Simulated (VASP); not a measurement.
# Workfunction calculation, with input and output: CdSe (part 1 of 2)

- system: CdSe (slab, 16 atoms in the cell)
- method: Kohn-Sham DFT of a periodic cell, PBEsol, VASP PAW PBE potentials, recommended, no spin polarisation (VASP 6.6.1)

The structure derives from an entry of the Crystallography Open Database.

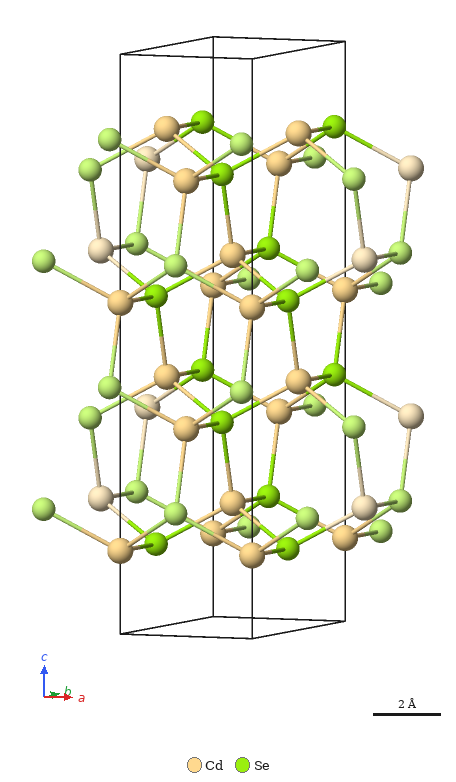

*The structure as given in the input (ball-and-stick view of the cell of the calculation, seen at an oblique angle; neighbours outside the cell are drawn fainter). An atom can appear more than once, as a periodic image.*

INCAR
```
SYSTEM = CdSe
PREC = Accurate
ENCUT = 520
EDIFF = 1E-6
ISMEAR = 0
SIGMA = 0.05
LREAL = .False.
LASPH = .True.
NELM = 80
ALGO = Normal
ISIF = 2
LWAVE = .False.
LCHARG = .True.
LDIPOL = .True.
IDIPOL = 3
DIPOL = 0.5 0.5 0.500
GGA = PS
LVHAR = .True.
LVACPOTAV = .True.
KPAR = 8
```

KPOINTS
```
Automatic mesh
0
Gamma
  6 4 1
  0 0 0
```

POSCAR
```
CdSe
1.0
    4.3000000000      0.0000000000      0.0000000000
    0.0000000000      7.0200000000      0.0000000000
    0.0000000000      0.0000000000     17.4130307866
Cd Se
8 8
Direct
    0.0000000001      0.0000000000      0.1435706415
    0.5000000000      0.5000000000      0.2148565132
    0.5000000001      0.0000000000      0.3574282565
    1.0000000000      0.5000000000      0.4287141283
    0.0000000001      0.0000000000      0.5712858717
    0.5000000000      0.5000000000      0.6425717435
    0.5000000001      0.0000000000      0.7851434868
    1.0000000000      0.5000000000      0.8564293585
    0.0000000001      0.3850000000      0.1435706415
    0.5000000000      0.8850000000      0.2148565132
    0.5000000001      0.3850000000      0.3574282565
    1.0000000000      0.8850000000      0.4287141283
    0.0000000001      0.3850000000      0.5712858717
    0.5000000000      0.8850000000      0.6425717435
    0.5000000001      0.3850000000      0.7851434868
    1.0000000000      0.8850000000      0.8564293585
```

Run on 8 threads of Intel Xeon (Sapphire Rapids), 176 GiB of memory available, shared host.

Run as:
```bash
cat potpaw_PBE.64/Cd/POTCAR potpaw_PBE.64/Se/POTCAR > POTCAR
mpirun -np 8 vasp_std > vasp.out
```

OSZICAR
```
N       E                     dE             d eps       ncg     rms          rms(c)
DAV:   1     0.101761411906E+04    0.10176E+04   -0.66028E+04  2064   0.148E+03
DAV:   2     0.252235570163E+02   -0.99239E+03   -0.96095E+03  2310   0.357E+02
DAV:   3    -0.494985596041E+02   -0.74722E+02   -0.73928E+02  2336   0.920E+01
DAV:   4    -0.510561670526E+02   -0.15576E+01   -0.15509E+01  2312   0.119E+01
DAV:   5    -0.510881212315E+02   -0.31954E-01   -0.31934E-01  2324   0.154E+00    0.165E+01
DAV:   6    -0.474716264174E+02    0.36165E+01   -0.77075E+00  2466   0.155E+01    0.129E+01
DAV:   7    -0.472650504935E+02    0.20658E+00   -0.33930E+00  2280   0.602E+00    0.482E+00
DAV:   8    -0.472269328915E+02    0.38118E-01   -0.60318E-01  2232   0.422E+00    0.114E+00
DAV:   9    -0.472254824204E+02    0.14505E-02   -0.76743E-02  2256   0.185E+00    0.465E-01
DAV:  10    -0.472260594926E+02   -0.57707E-03   -0.59079E-03  2298   0.463E-01    0.171E-01
DAV:  11    -0.472271494453E+02   -0.10900E-02   -0.29250E-03  2228   0.227E-01    0.711E-02
DAV:  12    -0.472273950992E+02   -0.24565E-03   -0.88299E-04  2218   0.141E-01    0.407E-02
DAV:  13    -0.472274397036E+02   -0.44604E-04   -0.84210E-05  2312   0.395E-02    0.130E-02
DAV:  14    -0.472274881871E+02   -0.48483E-04   -0.46213E-05  2174   0.184E-02    0.104E-02
DAV:  15    -0.472274938220E+02   -0.56349E-05   -0.43407E-06  1736   0.895E-03    0.341E-03
DAV:  16    -0.472274974009E+02   -0.35790E-05   -0.35675E-06  1596   0.485E-03    0.249E-03
DAV:  17    -0.472274978639E+02   -0.46298E-06   -0.38696E-07  1448   0.203E-03
   1 F= -.47227498E+02 E0= -.47227498E+02  d E =-.107050E-08
```

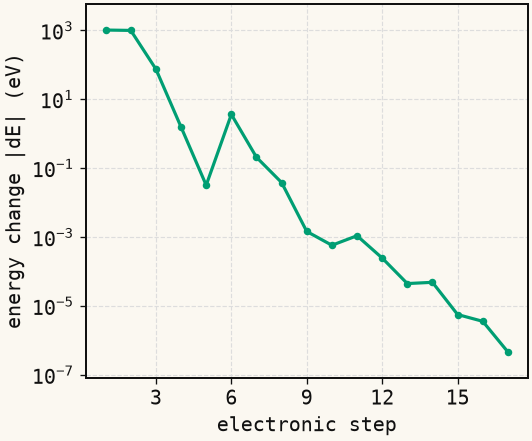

*Convergence of the self-consistent field: energy change |dE| against the electronic step.*

It takes 17 electronic steps. The density is held fixed in the first few steps, and dE rises again when its update begins.

Parts of OUTCAR
```
SYSTEM = CdSe
   PREC = Accurate
   ENCUT = 520
   EDIFF = 1E-6
   ISMEAR = 0
   LREAL = .False.
   LASPH = .True.
   NELM = 80
   ISIF = 2
   GGA = PS

 ion  position               nearest neighbor table
   1  0.000  0.000  0.144-  10 2.61  10 2.61   9 2.70
   2  0.500  0.500  0.215-  11 2.61   9 2.61   9 2.61  10 2.70
   3  0.500  0.000  0.357-  10 2.61  12 2.61  12 2.61  11 2.70
   4  0.000  0.500  0.429-  13 2.61  11 2.61  11 2.61  12 2.70
   5  0.000  0.000  0.571-  12 2.61  14 2.61  14 2.61  13 2.70
   6  0.500  0.500  0.643-  15 2.61  13 2.61  13 2.61  14 2.70
   7  0.500  0.000  0.785-  14 2.61  16 2.61  16 2.61  15 2.70
   8  0.000  0.500  0.856-  15 2.61  15 2.61  16 2.70
   9  0.000  0.385  0.144-   2 2.61   2 2.61   1 2.70
  10  0.500  0.885  0.215-   3 2.61   1 2.61   1 2.61   2 2.70
  11  0.500  0.385  0.357-   2 2.61   4 2.61   4 2.61   3 2.70
  12  0.000  0.885  0.429-   5 2.61   3 2.61   3 2.61   4 2.70
  13  0.000  0.385  0.571-   4 2.61   6 2.61   6 2.61   5 2.70
  14  0.500  0.885  0.643-   7 2.61   5 2.61   5 2.61   6 2.70
  15  0.500  0.385  0.785-   6 2.61   8 2.61   8 2.61   7 2.70
  16  0.000  0.885  0.856-   7 2.61   7 2.61   8 2.70

  LATTYP: Found a simple orthorhombic cell.
 ALAT       =     4.3000000000
 B/A-ratio  =     1.6325581395
 C/A-ratio  =     4.0495420434

  Lattice vectors:

 A1 = (   4.3000000000,   0.0000000000,   0.0000000000)
 A2 = (   0.0000000000,   7.0200000000,   0.0000000000)
 A3 = (   0.0000000000,   0.0000000000,  17.4130307866)

Analysis of symmetry for initial positions (statically):
=====================================================================
 Subroutine PRICEL returns:
 Original cell was already a primitive cell.

 Routine SETGRP: Setting up the symmetry group for a
 simple orthorhombic supercell.

 Subroutine GETGRP returns: Found  4 space group operations
 (whereof  2 operations were pure point group operations)
 out of a pool of  8 trial point group operations.

The static configuration has the point symmetry C_1h.
 The point group associated with its full space group is C_2v.

Analysis of symmetry for dynamics (positions and initial velocities):
=====================================================================
 Subroutine PRICEL returns:
 Original cell was already a primitive cell.

 Routine SETGRP: Setting up the symmetry group for a
 simple orthorhombic supercell.

 Subroutine GETGRP returns: Found  4 space group operations
 (whereof  2 operations were pure point group operations)
 out of a pool of  8 trial point group operations.

The dynamic configuration has the point symmetry C_1h.
 The point group associated with its full space group is C_2v.

 Subroutine INISYM returns: Found  4 space group operations
 (whereof  2 operations are pure point group operations),
 and found     1 'primitive' translations

----------------------------------------------------------------------------------------

                                     Primitive cell

  volume of cell :     525.6297

  direct lattice vectors                    reciprocal lattice vectors
     4.300000000  0.000000000  0.000000000     0.232558140  0.000000000  0.000000000
     0.000000000  7.020000000  0.000000000     0.000000000  0.142450142  0.000000000
     0.000000000  0.000000000 17.413030787     0.000000000  0.000000000  0.057428257

  length of vectors
     4.300000000  7.020000000 17.413030787     0.232558140  0.142450142  0.057428257

  position of ions in fractional coordinates (direct lattice)
     0.000000000  0.000000000  0.143570641
     0.500000000  0.500000000  0.214856513
     0.500000000  0.000000000  0.357428257
     0.000000000  0.500000000  0.428714128
     0.000000000  0.000000000  0.571285872
     0.500000000  0.500000000  0.642571743
     0.500000000  0.000000000  0.785143487
     0.000000000  0.500000000  0.856429359
     0.000000000  0.385000000  0.143570641
     0.500000000  0.885000000  0.214856513
     0.500000000  0.385000000  0.357428257
     0.000000000  0.885000000  0.428714128
     0.000000000  0.385000000  0.571285872
     0.500000000  0.885000000  0.642571743
     0.500000000  0.385000000  0.785143487
     0.000000000  0.885000000  0.856429359

  ion indices of the primitive-cell ions
   primitive index   ion index
                 1           1
                 2           2
                 3           3
                 4           4
                 5           5
                 6           6
                 7           7
                 8           8
                 9           9
                10          10
                11          11
                12          12
                13          13
                14          14
                15          15
                16          16

----------------------------------------------------------------------------------------

 KPOINTS: Automatic mesh

Automatic generation of k-mesh.
 Grid dimensions read from file:
 generate k-points for:    6    4    1

 Generating k-lattice:

  Cartesian coordinates                     Fractional coordinates (reciprocal lattice)
     0.038759690  0.000000000  0.000000000     0.166666667  0.000000000  0.000000000
     0.000000000  0.035612536  0.000000000     0.000000000  0.250000000  0.000000000
     0.000000000  0.000000000  0.057428257     0.000000000  0.000000000  1.000000000

  Length of vectors
     0.038759690  0.035612536  0.057428257

  Shift w.r.t. Gamma in fractional coordinates (k-lattice)
     0.000000000  0.000000000  0.000000000

 Subroutine IBZKPT returns following result:
 ===========================================

 Found     12 irreducible k-points:

 Following reciprocal coordinates:
            Coordinates               Weight
  0.000000  0.000000  0.000000      1.000000
  0.166667  0.000000  0.000000      2.000000
  0.333333  0.000000  0.000000      2.000000
  0.500000  0.000000  0.000000      1.000000
  0.000000  0.250000  0.000000      2.000000
  0.166667  0.250000  0.000000      4.000000
  0.333333  0.250000  0.000000      4.000000
  0.500000  0.250000  0.000000      2.000000
  0.000000  0.500000  0.000000      1.000000
  0.166667  0.500000  0.000000      2.000000
  0.333333  0.500000  0.000000      2.000000
  0.500000  0.500000  0.000000      1.000000
   k-points           NKPTS =     12   k-points in BZ     NKDIM =     12   number of bands    NBANDS=     86
   number of dos      NEDOS =    301   number of ions     NIONS =     16
   total plane-waves  NPLWV = 241920
   dimension x,y,z NGX =    32 NGY =   54 NGZ =  140
   dimension x,y,z NGXF=    64 NGYF=  108 NGZF=  280
   ions per type =               8   8
   NGX,Y,Z   is equivalent  to a cutoff of  12.37, 12.79, 13.37 a.u.
   NGXF,Y,Z  is equivalent  to a cutoff of  24.74, 25.58, 26.73 a.u.
 SYSTEM =  CdSe
   PREC   = accura    normal or accurate (medium, high low for compatibility)
   ISTART =      0    job   : 0-new  1-cont  2-samecut
   ICHARG =      2    charge: 1-file 2-atom 10-const
   ISPIN  =      1    spin polarized calculation?
   LNONCOLLINEAR =      F non collinear calculations
   LSORBIT =      F    spin-orbit coupling
   LASPH  =      T    aspherical Exc in radial PAW
   ENCUT  =  520.0 eV  38.22 Ry    6.18 a.u.   8.00 13.05 32.38*2*pi/ulx,y,z
   NELM   =     80;   NELMIN=  2; NELMDL= -5     # of ELM steps
   EDIFF  = 0.1E-05   stopping-criterion for ELM
   LREAL  =      F    real-space projection
   EDIFFG = 0.1E-04   stopping-criterion for IOM
   NSW    =      0    number of steps for IOM
   IBRION =     -1    ionic relax: 0-MD 1-quasi-New 2-CG
   NFREE  =      0    steps in history (QN), initial steepest desc. (CG)
   ISIF   =      2    stress and relaxation
   ISYM   =      2    0-nonsym 1-usesym 2-fastsym
   POTIM  = 0.5000    time-step for ionic-motion
   TEBEG  =    0.0;   TEEND  =   0.0 temperature during run
   PSTRESS=    0.0 pullay stress
   NELECT =     144.0000    total number of electrons
   NUPDOWN=      -1.0000    fix difference up-down
   EMIN   =  10.00;   EMAX   =-10.00  energy-range for DOS
   EFERMI =   0.00;   METHOD = LEGACY
   ISMEAR =     0;   SIGMA  =   0.05  broadening in eV -4-tet -1-fermi 0-gaus
   EFERMI_NEDOS =   21; number of points for ismear=-14 and -15
   IALGO  =     38    algorithm
   IMIX   =      4    mixing-type and parameters
     AMIX     =   0.40;   BMIX     =  1.00
     AMIX_MAG =   1.60;   BMIX_MAG =  1.00
  volume/ion in A,a.u.               =      32.85       221.70
  Fermi-wavevector in a.u.,A,eV,Ry     =   1.063251  2.009253 15.381415  1.130502
  Thomas-Fermi vector in A             =   2.198729
   LORBIT       =      0    0 simple, 1 ext, 2 COOP (PROOUT), +10 PAW based schemes
   GGA     = PS    functional components
   LHFCALC =     F    Hartree Fock is set to
   AEXX    =    0.0000 exact exchange contribution
   IVDW    =     0    specifies the selected vdW correction
   LEPSILON=     F    determine dielectric tensor
   LRPA    =     F    only Hartree local field effects (RPA)
 non-spin polarized calculation
 Gauss-broadening in eV      SIGMA  =   0.05
  energy-cutoff  :      520.00
  volume of cell :      525.63
 maximum number of plane-waves:     14244
 NGX is ok and might be reduce to    32
   NGX = 15   NGY = 27   NGZ = 65

 dipolmoment           0.000000      0.000000      0.000000 electrons x Angstroem

 number of electron     143.9999985 magnetization

 dipolmoment           0.000000      0.000000     -0.000000 electrons x Angstroem

 Free energy of the ion-electron system (eV)
  ---------------------------------------------------
  ext. energy  EPLUGINS =         0.00000000
  ---------------------------------------------------
  free energy    TOTEN  =       -47.22749786 eV

  energy without entropy =      -47.22749786  energy(sigma->0) =      -47.22749786

 E-fermi :   0.2287     XC(G=0):  -8.1685

 val. band max:        0.0375784797   @ k =   0.0000   0.0000   0.0000
 cond. band min:       0.4197072819   @ k =   0.0000   0.0000   0.0000
 fundamental gap:      0.3821288021
 Fermi energy:         0.2287411052

 k-point     1 :       0.0000    0.0000    0.0000
  band No.  band energies     occupation
      1     -12.7382      2.00000
      2     -12.7022      2.00000
      3     -12.5479      2.00000
      4     -12.3800      2.00000
      5     -12.2594      2.00000
      6     -12.1825      2.00000
      7     -11.5485      2.00000
      8     -11.5468      2.00000
      9      -8.2605      2.00000
     10      -8.2602      2.00000
     11      -8.1754      2.00000
     12      -8.1749      2.00000
     13      -8.0264      2.00000
     14      -8.0250      2.00000
     15      -8.0114      2.00000
     16      -7.9950      2.00000
     17      -7.9942      2.00000
     18      -7.9827      2.00000
     19      -7.9614      2.00000
     20      -7.9604      2.00000
     21      -7.9448      2.00000
     22      -7.9404      2.00000
     23      -7.8770      2.00000
     24      -7.8745      2.00000
     25      -7.8589      2.00000
     26      -7.8176      2.00000
     27      -7.7777      2.00000
     28      -7.7475      2.00000
     29      -7.7353      2.00000
     30      -7.7086      2.00000
     31      -7.6988      2.00000
     32      -7.6941      2.00000
     33      -7.6332      2.00000
     34      -7.6320      2.00000
     35      -7.5558      2.00000
     36      -7.5419      2.00000
     37      -7.5256      2.00000
     38      -7.5251      2.00000
     39      -7.5242      2.00000
     40      -7.3629      2.00000
     41      -7.3567      2.00000
     42      -7.3490      2.00000
     43      -7.2858      2.00000
     44      -7.2857      2.00000
     45      -7.2121      2.00000
     46      -7.1740      2.00000
     47      -7.1484      2.00000
     48      -7.1087      2.00000
     49      -4.2955      2.00000
     50      -4.2619      2.00000
     51      -4.0262      2.00000
     52      -3.9101      2.00000
     53      -3.5465      2.00000
     54      -2.7780      2.00000
     55      -2.6455      2.00000
     56      -2.6071      2.00000
     57      -1.8862      2.00000
     58      -1.8661      2.00000
     59      -1.6042      2.00000
     60      -1.5963      2.00000
     61      -1.2569      2.00000
     62      -1.0895      2.00000
     63      -0.9307      2.00000
     64      -0.7748      2.00000
     65      -0.6756      2.00000
     66      -0.5054      2.00000
     67      -0.4483      2.00000
     68      -0.4437      2.00000
     69      -0.1281      2.00000
     70      -0.0953      2.00000
     71      -0.0682      2.00000
     72       0.0376      2.00000
     73       0.4197      0.00000
     74       1.1818      0.00000
     75       2.1274      0.00000
     76       2.4879      0.00000
     77       2.8589      0.00000
     78       3.1097      0.00000
     79       3.2055      0.00000
     80       3.3567      0.00000
     81       4.0147      0.00000
     82       4.0169      0.00000
     83       4.7029      0.00000
     84       5.0627      0.00000

 k-point     2 :       0.1667    0.0000    0.0000
  band No.  band energies     occupation
      1     -12.6896      2.00000
      2     -12.6626      2.00000
      3     -12.5086      2.00000
      4     -12.3480      2.00000
      5     -12.2321      2.00000
      6     -12.1705      2.00000
      7     -11.5203      2.00000
      8     -11.5185      2.00000
      9      -8.2283      2.00000
     10      -8.2281      2.00000
     11      -8.1383      2.00000
     12      -8.1374      2.00000
     13      -8.0216      2.00000
     14      -8.0216      2.00000
     15      -7.9924      2.00000
     16      -7.9924      2.00000
     17      -7.9815      2.00000
     18      -7.9777      2.00000
     19      -7.9656      2.00000
     20      -7.9650      2.00000
     21      -7.9176      2.00000
     22      -7.9147      2.00000
     23      -7.8573      2.00000
     24      -7.8557      2.00000
     25      -7.8285      2.00000
     26      -7.8045      2.00000
     27      -7.7700      2.00000
     28      -7.7481      2.00000
     29      -7.7175      2.00000
     30      -7.7084      2.00000
     31      -7.7078      2.00000
     32      -7.6661      2.00000
     33      -7.6207      2.00000
     34      -7.6082      2.00000
     35      -7.5688      2.00000
     36      -7.5685      2.00000
     37      -7.5243      2.00000
     38      -7.5191      2.00000
     39      -7.4805      2.00000
     40      -7.3458      2.00000
     41      -7.3410      2.00000
     42      -7.3169      2.00000
     43      -7.3046      2.00000
     44      -7.2916      2.00000
     45      -7.1832      2.00000
     46      -7.1436      2.00000
     47      -7.1175      2.00000
     48      -7.0774      2.00000
     49      -4.1868      2.00000
     50      -4.1831      2.00000
     51      -3.9308      2.00000
     52      -3.8763      2.00000
     53      -3.5776      2.00000
     54      -2.9483      2.00000
     55      -2.6131      2.00000
     56      -2.5460      2.00000
```

(Continued in part 2 of 2.)

The VASP run behind this took 3.4 min of wall time on 8 MPI ranks of Intel Xeon Platinum 8488C (Sapphire Rapids). The machine was shared with other jobs, which can slow a run.

Checking the settings:

There is a warning in the output of the VASP run above:

```
The minimum charge density times volume of the cell along the axis
of the dipole correction is larger 1E-1, which could mean that your
workfunction is not accurate as there is no field free region in
your cell. Please consider either increasing the size of your cell
along the dipole correction (vacuum dimension) or perhaps
increasing the precision of your calculation.
```

The vacuum is too thin. The density hasn't died away where the dipole correction puts its step in the potential, so the correction isn't reliable.

The run was repeated with 8 Å more vacuum around the slab, and nothing else changed.

The warning no longer appears.

|  | first run | second run |
| --- | --- | --- |
| gap on the k mesh (eV) | 0.38 | 0.48 |
| energy per atom, σ → 0 (eV) | -2.9517 | -2.9458 |
| largest force on an atom (eV/Å) | 1.224 | 1.312 |

With the change the largest force rises by 0.088 eV/Å and the energy per atom rises by 0.0059 eV. As far as this setting goes, the second run's values are the better ones. The other settings are as before, and weren't tested. A separate warning, that VASP found no points to average the vacuum level over, does appear in the second run's output, so the level should be checked against the potential.

Both runs used VASP 6.6.1, the later one in a build with local bug fixes that don't change this comparison. The second took 33 min on one core of an Intel Xeon Platinum 8375C, on a shared host.
